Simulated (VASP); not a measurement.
## Geometry relaxation of Sb (part 3 of 4)

The same run, continued: Sb (slab, 7 atoms in the cell); Kohn-Sham DFT of a periodic cell, PBE, VASP PAW PBE potentials, materialsproject, no spin polarisation (VASP 6.6.1); cutoff 600 eV, 7×7×1 k-mesh, fermi-dirac of 0.05 eV. The structure derives from an entry of the Crystallography Open Database. It belongs to a series of runs on one base structure; here: pseudo_set = materialsproject; the (0 0 1) slab of Sb, cut from the database cell, not relaxed.

Geometry of the input (Å; fractional positions):
```
3.3690  -0.0000  0.0000
-1.6845  2.9176  0.0000
0.0000  0.0000  30.9900
Sb 0.6667  0.3333  0.2420
Sb 0.3333  0.6667  0.3280
Sb 0.6667  0.3333  0.4140
Sb 0.3333  0.6667  0.5000
Sb 0.6667  0.3333  0.5860
Sb 0.3333  0.6667  0.6720
Sb 0.6667  0.3333  0.7580
```

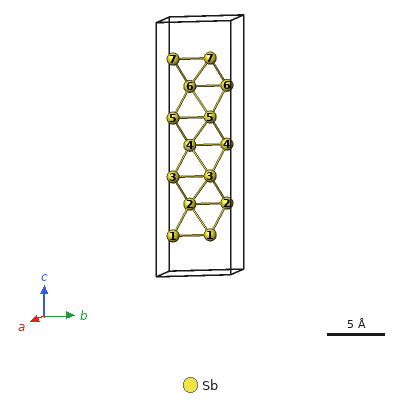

The starting structure (ball-and-stick view of the 1 × 2 repeat of the cell, with the vacuum cut short, seen slightly off an axis; atoms are numbered from 1 in the order of the input).

Parts of OUTCAR, continued
```
  FORCE on cell =-STRESS in cart. coord.  units (eV):
  Direction    XX          YY          ZZ          XY          YZ          ZX
  --------------------------------------------------------------------------------------
  -------------------------------------------------------------------------------------
  Total        3.2951708      3.2951708     -0.8424874      0.0000000      0.0000000      0.0000000
  in kB       17.3314238     17.3314238     -4.4311831      0.0000000      0.0000000      0.0000000
  external PRESSURE =      10.0772215 kB  Pullay stress =       0.0000000 kB

 VOLUME and BASIS-vectors are now :
 -----------------------------------------------------------------------------
  energy-cutoff  :      600.00
  volume of cell :      304.62
      direct lattice vectors                 reciprocal lattice vectors
     3.369000179  0.000000000  0.000000000     0.296823968  0.171371398  0.000000000
    -1.684500090  2.917639741  0.000000000     0.000000000  0.342742795  0.000000000
     0.000000000  0.000000000 30.990000000     0.000000000  0.000000000  0.032268474

 POSITION                                       TOTAL-FORCE (eV/Angst)
 -----------------------------------------------------------------------------------
      1.68450      0.97255      7.50000        -0.000000     -0.000000      0.354464
      0.00000      1.94509     10.16500        -0.000000      0.000000     -0.551318
      1.68450      0.97255     12.83000         0.000000      0.000000      0.196954
      0.00000      1.94509     15.49500         0.000000      0.000000      0.000055
      1.68450      0.97255     18.16000        -0.000000     -0.000000     -0.197487
      0.00000      1.94509     20.82500         0.000000      0.000000      0.551982
      1.68450      0.97255     23.49000         0.000000      0.000000     -0.354650
 -----------------------------------------------------------------------------------
    total drift:                                0.000000     -0.000000     -0.000275

  FREE ENERGIE OF THE ION-ELECTRON SYSTEM (eV)
  ---------------------------------------------------
  free  energy   TOTEN  =       -26.5462660218 eV

  energy  without entropy=      -26.5183520590  energy(sigma->0) =      -26.53230904

--------------------------------------- Ionic step        2  -------------------------------------------

 number of electron      35.0000001 magnetization

------------------------ aborting loop because EDIFF is reached ----------------------------------------

  FORCE on cell =-STRESS in cart. coord.  units (eV):
  Direction    XX          YY          ZZ          XY          YZ          ZX
  --------------------------------------------------------------------------------------
  -------------------------------------------------------------------------------------
  Total        3.3885974      3.3885974     -0.7696459      0.0000000      0.0000000      0.0000000
  in kB       17.8228141     17.8228141     -4.0480629      0.0000000      0.0000000      0.0000000
  external PRESSURE =      10.5325217 kB  Pullay stress =       0.0000000 kB

 VOLUME and BASIS-vectors are now :
 -----------------------------------------------------------------------------
  energy-cutoff  :      600.00
  volume of cell :      304.62
      direct lattice vectors                 reciprocal lattice vectors
     3.369000179  0.000000000  0.000000000     0.296823968  0.171371398  0.000000000
    -1.684500090  2.917639741  0.000000000     0.000000000  0.342742795  0.000000000
     0.000000000  0.000000000 30.990000000     0.000000000  0.000000000  0.032268474

 POSITION                                       TOTAL-FORCE (eV/Angst)
 -----------------------------------------------------------------------------------
      1.68450      0.97255      7.50000        -0.000000      0.000000      0.353756
      0.00000      1.94509     10.16500        -0.000000      0.000000     -0.551474
      1.68450      0.97255     12.83000         0.000000      0.000000      0.189024
      0.00000      1.94509     15.49500        -0.000000     -0.000000      0.012056
      1.68450      0.97255     18.15047        -0.000000      0.000000     -0.160627
      0.00000      1.94509     20.85163        -0.000000     -0.000000      0.459904
      1.68450      0.97255     23.47289         0.000000     -0.000000     -0.302640
 -----------------------------------------------------------------------------------
    total drift:                                0.000000     -0.000000      0.000244

  FREE ENERGIE OF THE ION-ELECTRON SYSTEM (eV)
  ---------------------------------------------------
  free  energy   TOTEN  =       -26.5671685393 eV

  energy  without entropy=      -26.5410035705  energy(sigma->0) =      -26.55408605

--------------------------------------- Ionic step        3  -------------------------------------------

 number of electron      35.0000001 magnetization

------------------------ aborting loop because EDIFF is reached ----------------------------------------

  FORCE on cell =-STRESS in cart. coord.  units (eV):
  Direction    XX          YY          ZZ          XY          YZ          ZX
  --------------------------------------------------------------------------------------
  -------------------------------------------------------------------------------------
  Total        3.6595266      3.6595266     -0.0818145      0.0000000      0.0000000      0.0000000
  in kB       19.2478050     19.2478050     -0.4303152      0.0000000      0.0000000      0.0000000
  external PRESSURE =      12.6884316 kB  Pullay stress =       0.0000000 kB

 VOLUME and BASIS-vectors are now :
 -----------------------------------------------------------------------------
  energy-cutoff  :      600.00
  volume of cell :      304.62
      direct lattice vectors                 reciprocal lattice vectors
     3.369000179  0.000000000  0.000000000     0.296823968  0.171371398  0.000000000
    -1.684500090  2.917639741  0.000000000     0.000000000  0.342742795  0.000000000
     0.000000000  0.000000000 30.990000000     0.000000000  0.000000000  0.032268474

 POSITION                                       TOTAL-FORCE (eV/Angst)
 -----------------------------------------------------------------------------------
      1.68450      0.97255      7.50000         0.000000     -0.000000      0.346057
      0.00000      1.94509     10.16500        -0.000000     -0.000000     -0.544013
      1.68450      0.97255     12.83000        -0.000000      0.000000      0.163648
      0.00000      1.94509     15.49501         0.000000     -0.000000      0.031673
      1.68450      0.97255     18.12189        -0.000000     -0.000000     -0.068347
      0.00000      1.94509     20.93152        -0.000000      0.000000      0.065970
      1.68450      0.97255     23.42156        -0.000000     -0.000000      0.005011
 -----------------------------------------------------------------------------------
    total drift:                                0.000000     -0.000000     -0.000022

  FREE ENERGIE OF THE ION-ELECTRON SYSTEM (eV)
  ---------------------------------------------------
  free  energy   TOTEN  =       -26.6017918714 eV

  energy  without entropy=      -26.5796572256  energy(sigma->0) =      -26.59072455

[... ionic steps 4 to 13 ...]

--------------------------------------- Ionic step       14  -------------------------------------------

 number of electron      35.0000001 magnetization

------------------------ aborting loop because EDIFF is reached ----------------------------------------

  FORCE on cell =-STRESS in cart. coord.  units (eV):
  Direction    XX          YY          ZZ          XY          YZ          ZX
  --------------------------------------------------------------------------------------
  -------------------------------------------------------------------------------------
  Total        3.5100533      3.5100533     -0.3146081      0.0000000     -0.0000000      0.0000000
  in kB       18.4616291     18.4616291     -1.6547266      0.0000000     -0.0000000      0.0000000
  external PRESSURE =      11.7561772 kB  Pullay stress =       0.0000000 kB

 VOLUME and BASIS-vectors are now :
 -----------------------------------------------------------------------------
  energy-cutoff  :      600.00
  volume of cell :      304.62
      direct lattice vectors                 reciprocal lattice vectors
     3.369000179  0.000000000  0.000000000     0.296823968  0.171371398  0.000000000
    -1.684500090  2.917639741  0.000000000     0.000000000  0.342742795  0.000000000
     0.000000000  0.000000000 30.990000000     0.000000000  0.000000000  0.032268474

 POSITION                                       TOTAL-FORCE (eV/Angst)
 -----------------------------------------------------------------------------------
      1.68450      0.97255      7.50000        -0.000000      0.000000      0.342556
      0.00000      1.94509     10.16500         0.000000      0.000000     -0.527840
      1.68450      0.97255     12.83000         0.000000      0.000000      0.167716
      0.00000      1.94509     15.51460         0.000000     -0.000000      0.002309
      1.68450      0.97255     18.11717        -0.000000      0.000000      0.010124
      0.00000      1.94509     21.00434         0.000000      0.000000      0.003253
      1.68450      0.97255     23.48890        -0.000000      0.000000      0.001882
 -----------------------------------------------------------------------------------
    total drift:                                0.000000     -0.000000     -0.000087

  FREE ENERGIE OF THE ION-ELECTRON SYSTEM (eV)
  ---------------------------------------------------
  free  energy   TOTEN  =       -26.6049551762 eV

  energy  without entropy=      -26.5805723416  energy(sigma->0) =      -26.59276376

--------------------------------------- Ionic step       15  -------------------------------------------

 number of electron      35.0000000 magnetization

------------------------ aborting loop because EDIFF is reached ----------------------------------------

 vacuum level on the upper side and lower side of the slab       (xc-potential included)        -0.278        -0.130

  FORCE on cell =-STRESS in cart. coord.  units (eV):
  Direction    XX          YY          ZZ          XY          YZ          ZX
  --------------------------------------------------------------------------------------
  -------------------------------------------------------------------------------------
  Total        3.4465510      3.4465510     -0.4758117      0.0000000      0.0000000      0.0000000
  in kB       18.1276292     18.1276292     -2.5026001      0.0000000      0.0000000      0.0000000
  external PRESSURE =      11.2508861 kB  Pullay stress =       0.0000000 kB

 VOLUME and BASIS-vectors are now :
 -----------------------------------------------------------------------------
  energy-cutoff  :      600.00
  volume of cell :      304.62
      direct lattice vectors                 reciprocal lattice vectors
     3.369000179  0.000000000  0.000000000     0.296823968  0.171371398  0.000000000
    -1.684500090  2.917639741  0.000000000     0.000000000  0.342742795  0.000000000
     0.000000000  0.000000000 30.990000000     0.000000000  0.000000000  0.032268474

 POSITION                                       TOTAL-FORCE (eV/Angst)
 -----------------------------------------------------------------------------------
      1.68450      0.97255      7.50000         0.000000      0.000000      0.339254
      0.00000      1.94509     10.16500        -0.000000      0.000000     -0.507861
      1.68450      0.97255     12.83000         0.000000     -0.000000      0.201121
      0.00000      1.94509     15.54253        -0.000000     -0.000000     -0.033523
      1.68450      0.97255     18.14328        -0.000000     -0.000000     -0.001613
      0.00000      1.94509     21.03881         0.000000     -0.000000     -0.018169
      1.68450      0.97255     23.51786        -0.000000     -0.000000      0.020791
 -----------------------------------------------------------------------------------
    total drift:                               -0.000000     -0.000000     -0.000387

  FREE ENERGIE OF THE ION-ELECTRON SYSTEM (eV)
  ---------------------------------------------------
  free  energy   TOTEN  =       -26.6047121035 eV

  energy  without entropy=      -26.5800496723  energy(sigma->0) =      -26.59238089

 dipolmoment           0.000000      0.000000      0.002061 electrons x Angstroem

--------------------------------------- Ionic step       16  -------------------------------------------

 number of electron      35.0000000 magnetization

 dipolmoment           0.000000      0.000000     -0.006516 electrons x Angstroem

 Free energy of the ion-electron system (eV)
  ---------------------------------------------------
  ext. energy  EPLUGINS =         0.00000000
  ---------------------------------------------------
  free energy    TOTEN  =       -26.60504086 eV

  energy without entropy =      -26.58058976  energy(sigma->0) =      -26.59281531

 E-fermi :   3.7807     XC(G=0):  -6.7336

 val. band max:        3.7229776061   @ k =   0.1429   0.1429   0.0000
 cond. band min:       3.8114342830   @ k =   0.4286   0.0000   0.0000
 fundamental gap:      0.0884566769
 Fermi energy:         3.7807239540

 k-point     1 :       0.0000    0.0000    0.0000
  band No.  band energies     occupation
      1      -9.2993      2.00000
      2      -9.0432      2.00000
      3      -8.7031      2.00000
      4      -7.8762      2.00000
      5      -6.9546      2.00000
      6      -6.1630      2.00000
      7      -5.5007      2.00000
      8      -1.6940      2.00000
      9      -0.5434      2.00000
     10       0.8798      2.00000
     11       2.7458      2.00000
     12       4.6719      0.00000
     13       6.2076      0.00000
     14       7.1654      0.00000
     15       7.1654      0.00000
     16       7.3696      0.00000
     17       7.3696      0.00000
     18       7.4301      0.00000
     19       7.6029      0.00000
     20       7.6029      0.00000
     21       7.6461      0.00000

 k-point     2 :       0.1429   -0.0000    0.0000
  band No.  band energies     occupation
      1      -8.9411      2.00000
      2      -8.6854      2.00000
      3      -8.3469      2.00000
      4      -7.5253      2.00000
      5      -6.6129      2.00000
      6      -5.8331      2.00000
      7      -5.1872      2.00000
      8      -1.3321      2.00000
      9      -0.2099      2.00000
     10       1.1707      2.00000
     11       2.9371      2.00000
     12       4.4703      0.00000
     13       4.5601      0.00000
     14       4.8330      0.00000
     15       5.1526      0.00000
     16       5.9272      0.00000
     17       6.0090      0.00000
     18       6.1294      0.00000
     19       6.3736      0.00000
     20       6.6737      0.00000
     21       6.7637      0.00000
```

(Continued in part 4 of 4.)

Run time: the PBE relaxation behind this (7 atoms in its input) took 19 min (wall time) on one MPI rank of Intel Xeon Platinum 8488C (Sapphire Rapids). The command was `mpirun -np 1 vasp_std > vasp.out`. The host was shared with other jobs, which can slow a run.

Checking the settings:

The output of the VASP run above holds a warning:

```
Your highest band is occupied at some k-points! Unless you are
performing a calculation for an insulator or semiconductor, without
unoccupied bands, you have included TOO FEW BANDS!! Please increase
the parameter NBANDS in file INCAR to ensure that the highest band
is unoccupied at all k-points. It is always recommended to include
a few unoccupied bands to accelerate the convergence of
molecular-dynamics runs (even for insulators or semiconductors),
since the presence of unoccupied bands improves wavefunction
prediction and helps to suppress 'band-crossings'.
```

With 21 bands the highest one wasn't always empty. A run without an empty band can't tell whether further states should be occupied, and if they should, its results are off.

The run was repeated with this line in the INCAR, and nothing else changed:

```
NBANDS = 30
```

The warning no longer appears.

|  | first run | second run |
| --- | --- | --- |
| energy per atom, σ → 0 (eV) | -3.7990 | -3.8157 |
| pressure (GPa) | 1.16 | 0.66 |

With the change the energy per atom falls by 0.0167 eV and the pressure falls by 0.50 GPa. As far as this setting goes, the second run's values are the better ones. The other settings and the input cell are as before, and weren't tested.

Both runs used VASP 6.6.1, the later one in a build with local bug fixes that don't change this comparison. The second took 15 min on one core of an Intel Xeon 6975P-C, on a shared host.
